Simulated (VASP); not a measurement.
SbW2: geometry relaxation (part 2 of 2)

The same run, continued: SbW2 (Fm-3m, 3 atoms in the cell); Kohn-Sham DFT of a periodic cell, PBE, VASP PAW PBE potentials, recommended, no spin polarisation (VASP 6.6.1); cutoff 600 eV, 6×6×6 k-mesh, Gaussian smearing of 0.1 eV. The structure was made by a generator; it need not be a known phase. It belongs to a series of runs on one base structure; here: random cell by space group and Wyckoff sites (Fm-3m, No. 225).

Geometry of the input (Å; fractional positions):
```
0.0000  3.1634  3.1634
3.1634  0.0000  3.1634
3.1634  3.1634  0.0000
Sb 0.5000  0.5000  0.5000
W  0.2500  0.2500  0.2500
W  0.7500  0.7500  0.7500
```

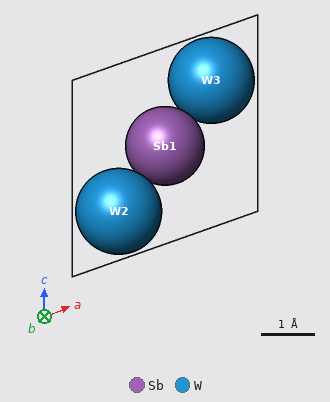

The geometry at step 1, counting from 0 (spheres-only view of the cell of the calculation, along the b axis; atoms are numbered from 1 in the order of the input).

Parts of OUTCAR, continued:
```
 -----------------------------------------------------------------------------------
      3.16345      3.16345      3.16345        -0.000000     -0.000000     -0.000000
      1.58172      1.58172      1.58172        -0.000000     -0.000000     -0.000000
      4.74517      4.74517      4.74517         0.000000      0.000000      0.000000
 -----------------------------------------------------------------------------------
    total drift:                                0.000000      0.000000      0.000000

  FREE ENERGIE OF THE ION-ELECTRON SYSTEM (eV)
  ---------------------------------------------------
  free  energy   TOTEN  =       -25.5525895097 eV

  energy  without entropy=      -25.5306136512  energy(sigma->0) =      -25.54160158

--------------------------------------- Ionic step        2  -------------------------------------------

 number of electron      33.0000000 magnetization

 E-fermi :  10.1632     XC(G=0): -12.0568     alpha+bet :-16.1696

 val. band max:       10.0578758750   @ k =  -0.3333   0.3333   0.1667
 cond. band min:      10.1787606658   @ k =   0.3333   0.1667   0.0000
 fundamental gap:      0.1208847909
 Fermi energy:        10.1632329686

 k-point     1 :       0.0000    0.0000    0.0000
  band No.  band energies     occupation
      1     -63.8187      2.00000
      2     -63.7778      2.00000
      3     -28.1786      2.00000
      4     -28.1786      2.00000
      5     -28.1786      2.00000
      6     -27.9464      2.00000
      7     -27.9464      2.00000
      8     -27.9464      2.00000
      9      -2.4630      2.00000
     10       4.7610      2.00000
     11       4.7610      2.00000
     12       4.7610      2.00000
     13       6.8412      2.00000
     14       6.8412      2.00000
     15      11.2230      0.00000
     16      11.9710      0.00000
     17      11.9725      0.00000
     18      11.9795      0.00000
     19      14.6669      0.00000
     20      14.9498      0.00000

 k-point     2 :       0.1667    0.0000    0.0000
  band No.  band energies     occupation
      1     -63.8159      2.00000
      2     -63.7804      2.00000
      3     -28.1696      2.00000
      4     -28.1644      2.00000
      5     -28.1644      2.00000
      6     -27.9660      2.00000
      7     -27.9630      2.00000
      8     -27.9630      2.00000
      9      -2.1569      2.00000
     10       4.4799      2.00000
     11       4.9577      2.00000
     12       4.9577      2.00000
     13       7.0729      2.00000
     14       7.0729      2.00000
     15      11.0409      0.00000
     16      11.4594      0.00000
     17      11.4778      0.00000
     18      12.1575      0.00000
     19      12.4287      0.00000
     20      12.7059      0.00000

 k-point     3 :       0.3333    0.0000    0.0000
  band No.  band energies     occupation
      1     -63.8083      2.00000
      2     -63.7877      2.00000
      3     -28.1387      2.00000
      4     -28.1245      2.00000
      5     -28.1245      2.00000
      6     -28.0180      2.00000
      7     -28.0077      2.00000
      8     -28.0077      2.00000
      9      -1.4347      2.00000
     10       3.9882      2.00000
     11       5.4227      2.00000
     12       5.4227      2.00000
     13       7.7667      2.00000
     14       7.7667      2.00000
     15       9.6315      2.00000
     16      10.3700      0.00346
     17      10.3700      0.00346
     18      10.3754      0.00269
     19      10.7174      0.00000
     20      10.7174      0.00000

 k-point     4 :       0.5000    0.0000    0.0000
  band No.  band energies     occupation
      1     -63.7980      2.00000
      2     -63.7977      2.00000
      3     -28.0905      2.00000
      4     -28.0768      2.00000
      5     -28.0740      2.00000
      6     -28.0740      2.00000
      7     -28.0606      2.00000
      8     -28.0606      2.00000
      9      -0.9879      2.00000
     10       3.7245      2.00000
     11       5.7139      2.00000
     12       5.7139      2.00000
     13       8.5566      2.00000
     14       8.5566      2.00000
     15       9.1218      2.00000
     16       9.3323      2.00000
     17       9.5896      2.00000
     18       9.5896      2.00000
     19       9.7896      2.00000
     20       9.7896      2.00000

 k-point     5 :       0.1667    0.1667    0.0000
  band No.  band energies     occupation
      1     -63.8152      2.00000
      2     -63.7810      2.00000
      3     -28.1910      2.00000
      4     -28.1910      2.00000
      5     -28.1077      2.00000
      6     -28.0296      2.00000
      7     -27.9376      2.00000
      8     -27.9376      2.00000
      9      -2.0587      2.00000
     10       4.1769      2.00000
     11       5.1650      2.00000
     12       5.1650      2.00000
     13       6.9729      2.00000
     14       7.2201      2.00000
     15      10.7133      0.00000
     16      10.9822      0.00000
     17      10.9841      0.00000
     18      12.0663      0.00000
     19      12.4098      0.00000
     20      13.9343      0.00000

 [... the levels of 10 k-points are left out ...]

 k-point    16 :      -0.3333    0.5000    0.1667
  band No.  band energies     occupation
      1     -63.8012      2.00000
      2     -63.7942      2.00000
      3     -28.2626      2.00000
      4     -28.2373      2.00000
      5     -28.1499      2.00000
      6     -27.9920      2.00000
      7     -27.9064      2.00000
      8     -27.8955      2.00000
      9      -0.5302      2.00000
     10       3.4929      2.00000
     11       5.0619      2.00000
     12       6.6421      2.00000
     13       7.1893      2.00000
     14       7.8021      2.00000
     15       8.0511      2.00000
     16       9.9451      1.99796
     17       9.9720      1.99316
     18      10.3966      0.00097
     19      10.6087      0.00000
     20      11.5424      0.00000

------------------------ aborting loop because EDIFF is reached ----------------------------------------

  FORCE on cell =-STRESS in cart. coord.  units (eV):
  Direction    XX          YY          ZZ          XY          YZ          ZX
  --------------------------------------------------------------------------------------
  Ewald   -1002.04307 -1002.04307 -1002.04307    -0.00000    -0.00000     0.00000
  Hartree   253.69878   253.69878   253.69878     0.00000     0.00000     0.00000
  E(xc)    -154.85940  -154.85940  -154.85940     0.00000     0.00000     0.00000
  Local     134.26732   134.26732   134.26732     0.00000     0.00000     0.00000
  n-local    74.33997    76.81366    76.14900    -1.78758     2.01764    -2.02064
  augment   115.76029   115.76029   115.76029    -0.00000    -0.00000    -0.00000
  Kinetic   392.47650   392.35610   395.36727    -1.19912     0.34376    -0.72187
  Fock        0.00000     0.00000     0.00000     0.00000     0.00000     0.00000
  -------------------------------------------------------------------------------------
  Total        4.3204750      4.3204750      4.3204750     -0.0000000      0.0000000     -0.0000000
  in kB      119.6169685    119.6169685    119.6169685     -0.0000000      0.0000000     -0.0000000
  external PRESSURE =     119.6169685 kB  Pullay stress =       0.0000000 kB

 VOLUME and BASIS-vectors are now :
 -----------------------------------------------------------------------------
  energy-cutoff  :      600.00
  volume of cell :       57.87
      direct lattice vectors                 reciprocal lattice vectors
    -0.000000000  3.070009818  3.070009818    -0.162865929  0.162865929  0.162865929
     3.070009818  0.000000000  3.070009818     0.162865929 -0.162865929  0.162865929
     3.070009818  3.070009818  0.000000000     0.162865929  0.162865929 -0.162865929

 POSITION                                       TOTAL-FORCE (eV/Angst)
 -----------------------------------------------------------------------------------
      3.07001      3.07001      3.07001         0.000000      0.000000      0.000000
      1.53500      1.53500      1.53500        -0.000000     -0.000000     -0.000000
      4.60501      4.60501      4.60501        -0.000000      0.000000      0.000000
 -----------------------------------------------------------------------------------
    total drift:                                0.000000      0.000000      0.000000

  FREE ENERGIE OF THE ION-ELECTRON SYSTEM (eV)
  ---------------------------------------------------
  free  energy   TOTEN  =       -25.4520041797 eV

  energy  without entropy=      -25.4341569210  energy(sigma->0) =      -25.44308055

--------------------------------------- Ionic step        3  -------------------------------------------

 number of electron      33.0000001 magnetization

 Free energy of the ion-electron system (eV)
  ---------------------------------------------------
  Ewald energy   TEWEN  =     -2945.25915228
  -Hartree energ DENC   =      -785.76242033
  -exchange      EXHF   =         0.00000000
  -V(xc)+E(xc)   XCENC  =        67.25118812
  PAW double counting   =      4657.66719829    -4566.08719285
  entropy T*S    EENTRO =        -0.02016962
  eigenvalues    EBANDS =      -511.59522453
  Solvation  Ediel_sol  =         0.00000000
  ext. energy  EPLUGINS =         0.00000000
  ---------------------------------------------------
  free energy    TOTEN  =       -25.57977705 eV

  energy without entropy =      -25.55960743  energy(sigma->0) =      -25.56969224

 E-fermi :   9.3642     XC(G=0): -11.7457     alpha+bet :-15.2071

 val. band max:        9.2619779537   @ k =  -0.3333   0.3333   0.1667
 cond. band min:       9.3787573525   @ k =   0.3333   0.1667   0.0000
 fundamental gap:      0.1167793987
 Fermi energy:         9.3641905029

 k-point     1 :       0.0000    0.0000    0.0000
  band No.  band energies     occupation
      1     -64.7175      2.00000
      2     -64.6874      2.00000
      3     -29.0227      2.00000
      4     -29.0227      2.00000
      5     -29.0227      2.00000
      6     -28.8355      2.00000
      7     -28.8355      2.00000
      8     -28.8355      2.00000
      9      -2.8856      2.00000
     10       4.2869      2.00000
     11       4.2869      2.00000
     12       4.2869      2.00000
     13       6.2990      2.00000
     14       6.2990      2.00000
     15      10.1616      0.00000
     16      10.9938      0.00000
     17      10.9971      0.00000
     18      10.9973      0.00000
     19      12.8524      0.00000
     20      12.8528      0.00000

 k-point     2 :       0.1667    0.0000    0.0000
  band No.  band energies     occupation
      1     -64.7154      2.00000
      2     -64.6893      2.00000
      3     -29.0147      2.00000
      4     -29.0111      2.00000
      5     -29.0111      2.00000
      6     -28.8509      2.00000
      7     -28.8488      2.00000
      8     -28.8488      2.00000
      9      -2.6066      2.00000
     10       3.9806      2.00000
     11       4.4621      2.00000
     12       4.4621      2.00000
     13       6.5136      2.00000
     14       6.5136      2.00000
     15      10.1504      0.00000
     16      10.5290      0.00000
     17      10.5307      0.00000
     18      11.0560      0.00000
     19      11.4686      0.00000
     20      11.5956      0.00000

 k-point     3 :       0.3333    0.0000    0.0000
  band No.  band energies     occupation
      1     -64.7099      2.00000
      2     -64.6947      2.00000
      3     -28.9886      2.00000
      4     -28.9786      2.00000
      5     -28.9786      2.00000
      6     -28.8918      2.00000
      7     -28.8845      2.00000
      8     -28.8845      2.00000
      9      -1.9502      2.00000
     10       3.4435      2.00000
     11       4.8722      2.00000
     12       4.8722      2.00000
     13       7.1567      2.00000
     14       7.1567      2.00000
     15       8.8616      2.00000
     16       9.4883      0.07923
     17       9.5340      0.01632
     18       9.5340      0.01632
     19       9.8862      0.00000
     20       9.8863      0.00000

 k-point     4 :       0.5000    0.0000    0.0000
  band No.  band energies     occupation
      1     -64.7023      2.00000
      2     -64.7021      2.00000
      3     -28.9488      2.00000
      4     -28.9389      2.00000
      5     -28.9370      2.00000
      6     -28.9370      2.00000
      7     -28.9277      2.00000
      8     -28.9277      2.00000
      9      -1.5461      2.00000
     10       3.1574      2.00000
     11       5.1249      2.00000
     12       5.1249      2.00000
     13       7.8831      2.00000
     14       7.8831      2.00000
     15       8.4317      2.00000
     16       8.4968      2.00000
     17       8.8549      2.00000
     18       8.8549      2.00000
     19       9.0138      2.00000
     20       9.0138      2.00000

 k-point     5 :       0.1667    0.1667    0.0000
  band No.  band energies     occupation
      1     -64.7150      2.00000
      2     -64.6898      2.00000
      3     -29.0319      2.00000
      4     -29.0319      2.00000
      5     -28.9658      2.00000
      6     -28.9010      2.00000
      7     -28.8288      2.00000
      8     -28.8288      2.00000
      9      -2.5163      2.00000
     10       3.6985      2.00000
     11       4.6466      2.00000
     12       4.6466      2.00000
     13       6.4253      2.00000
     14       6.6449      2.00000
     15       9.8130      0.00000
     16      10.1033      0.00000
     17      10.1033      0.00000
     18      11.0977      0.00000
     19      11.2717      0.00000
     20      12.8507      0.00000

 [... the levels of 10 k-points are left out ...]

 k-point    16 :      -0.3333    0.5000    0.1667
  band No.  band energies     occupation
      1     -64.7047      2.00000
      2     -64.6996      2.00000
      3     -29.0857      2.00000
      4     -29.0668      2.00000
      5     -28.9975      2.00000
      6     -28.8724      2.00000
      7     -28.8047      2.00000
      8     -28.7959      2.00000
      9      -1.1191      2.00000
     10       2.9606      2.00000
     11       4.4448      2.00000
     12       5.9565      2.00000
     13       6.6134      2.00000
     14       7.1930      2.00000
     15       7.3571      2.00000
     16       9.1530      1.99718
     17       9.2080      1.97280
     18       9.5978      0.00095
     19       9.7593      0.00000
     20      10.6300      0.00000

------------------------ aborting loop because EDIFF is reached ----------------------------------------

  FORCE on cell =-STRESS in cart. coord.  units (eV):
  Direction    XX          YY          ZZ          XY          YZ          ZX
  --------------------------------------------------------------------------------------
  Ewald    -981.75358  -981.75358  -981.75358     0.00000    -0.00000     0.00000
  Hartree   261.91673   261.91673   261.91673     0.00000     0.00000     0.00000
  E(xc)    -153.84452  -153.84452  -153.84452     0.00000     0.00000     0.00000
  Local     117.77844   117.77844   117.77844    -0.00000    -0.00000    -0.00000
  n-local    71.29975    73.57032    73.06017    -1.69141     1.97864    -2.00024
  augment   116.04887   116.04887   116.04887     0.00000     0.00000     0.00000
  Kinetic   389.08017   388.95854   392.12108    -1.23679     0.22291    -0.59731
  Fock        0.00000     0.00000     0.00000     0.00000     0.00000     0.00000
  -------------------------------------------------------------------------------------
  Total       -0.0381785     -0.0381785     -0.0381785     -0.0000000      0.0000000     -0.0000000
  in kB       -0.9940966     -0.9940966     -0.9940966     -0.0000000      0.0000000     -0.0000000
  external PRESSURE =      -0.9940966 kB  Pullay stress =       0.0000000 kB

 VOLUME and BASIS-vectors are now :
 -----------------------------------------------------------------------------
  energy-cutoff  :      600.00
  volume of cell :       61.53
      direct lattice vectors                 reciprocal lattice vectors
    -0.000000000  3.133456413  3.133456413    -0.159568200  0.159568200  0.159568200
     3.133456413  0.000000000  3.133456413     0.159568200 -0.159568200  0.159568200
     3.133456413  3.133456413  0.000000000     0.159568200  0.159568200 -0.159568200

 POSITION                                       TOTAL-FORCE (eV/Angst)
 -----------------------------------------------------------------------------------
      3.13346      3.13346      3.13346        -0.000000     -0.000000      0.000000
      1.56673      1.56673      1.56673        -0.000000      0.000000      0.000000
      4.70018      4.70018      4.70018         0.000000      0.000000     -0.000000
 -----------------------------------------------------------------------------------
    total drift:                                0.000000      0.000000      0.000000

  FREE ENERGIE OF THE ION-ELECTRON SYSTEM (eV)
  ---------------------------------------------------
  free  energy   TOTEN  =       -25.5797770518 eV

  energy  without entropy=      -25.5596074295  energy(sigma->0) =      -25.56969224

 reached required accuracy - stopping structural energy minimisation
```

CONTCAR:
```
SbW2
   1.00000000000000
    -0.0000000000000000    3.1334564126336533    3.1334564126336533
     3.1334564126336533    0.0000000000000000    3.1334564126336533
     3.1334564126336533    3.1334564126336533    0.0000000000000000
  Sb              W
     1     2
Direct
     0.5000000000000000    0.5000000000000000    0.5000000000000000
     0.2500000000000000    0.2500000000000000    0.2500000000000000
     0.7500000000000000    0.7500000000000000    0.7500000000000000

  0.00000000E+00  0.00000000E+00  0.00000000E+00
  0.00000000E+00  0.00000000E+00  0.00000000E+00
  0.00000000E+00  0.00000000E+00  0.00000000E+00
```

Trajectory as extended XYZ (Å, eV, eV/Å), 3 frames, from step=0 to step=2:
```
3
Lattice="0.0000 3.1634 3.1634 3.1634 0.0000 3.1634 3.1634 3.1634 0.0000" Properties=species:S:1:pos:R:3:forces:R:3 step=0 energy=-25.55259
Sb    3.1634    3.1634    3.1634    0.0000   0.0000   0.0000
W     1.5817    1.5817    1.5817    0.0000   0.0000   0.0000
W     4.7452    4.7452    4.7452    0.0000   0.0000   0.0000
3
Lattice="-0.0000 3.0700 3.0700 3.0700 0.0000 3.0700 3.0700 3.0700 0.0000" Properties=species:S:1:pos:R:3:forces:R:3 step=1 energy=-25.45200
Sb    3.0700    3.0700    3.0700    0.0000   0.0000   0.0000
W     1.5350    1.5350    1.5350    0.0000   0.0000   0.0000
W     4.6050    4.6050    4.6050    0.0000   0.0000   0.0000
3
Lattice="-0.0000 3.1335 3.1335 3.1335 0.0000 3.1335 3.1335 3.1335 0.0000" Properties=species:S:1:pos:R:3:forces:R:3 step=2 energy=-25.57978
Sb    3.1335    3.1335    3.1335    0.0000   0.0000   0.0000
W     1.5667    1.5667    1.5667    0.0000   0.0000   0.0000
W     4.7002    4.7002    4.7002    0.0000   0.0000   0.0000
```

Summary:

| quantity | value |
| --- | --- |
| outcome | converged |
| space group (tolerance 0.01 Å) | Fm-3m (225) |
| electrons treated | 33 |
| free energy | −25.5798 eV |
| Fermi energy | 9.364 eV |
| gap on the k-point mesh | none (metallic) |
| pressure | −0.10 GPa |
| final volume | 61.53 Å³ |
| largest force (length of the vector) at the end | under 0.001 eV/Å |
| final cell | a = 4.431 Å, b = 4.431 Å, c = 4.431 Å, α = 60.00°, β = 60.00°, γ = 60.00° |
| hardware | 1 thread of Intel Xeon (Emerald Rapids), 450 GiB of memory available, shared host |
| wall time | 96 s |
| peak memory | 0.22 GiB |

Spin–orbit coupling is left out, which matters for W.

A second look at the settings:

The output of the VASP run above holds a warning:

```
Your highest band is occupied at some k-points! Unless you are
performing a calculation for an insulator or semiconductor, without
unoccupied bands, you have included TOO FEW BANDS!! Please increase
the parameter NBANDS in file INCAR to ensure that the highest band
is unoccupied at all k-points. It is always recommended to include
a few unoccupied bands to accelerate the convergence of
molecular-dynamics runs (even for insulators or semiconductors),
since the presence of unoccupied bands improves wavefunction
prediction and helps to suppress 'band-crossings'.
```

With 20 bands the highest one wasn't always empty. A run without an empty band can't tell whether further states should be occupied, and if they should, its results are off.

The run was repeated with this line in the INCAR, and nothing else changed:

```
NBANDS = 28
```

The warning no longer appears.

|  | first run | second run |
| --- | --- | --- |
| energy per atom, σ → 0 (eV) | -8.5232 | -8.5232 |
| relaxed volume per atom (Å³) | 20.51 | 20.51 |
| relaxed length of the first cell vector (Å) | 4.431 | 4.432 |

Here the values hardly move, which could only be known by checking.

Both runs used VASP 6.6.1, the later one in a build with local bug fixes. The second took 45 s on one core of an Intel Xeon 6975P-C, on a shared host.

The run was started with:

```sh
cat potpaw_PBE.64/Sb/POTCAR potpaw_PBE.64/W_sv/POTCAR > POTCAR
mpirun -np 1 vasp_std > vasp.out
```
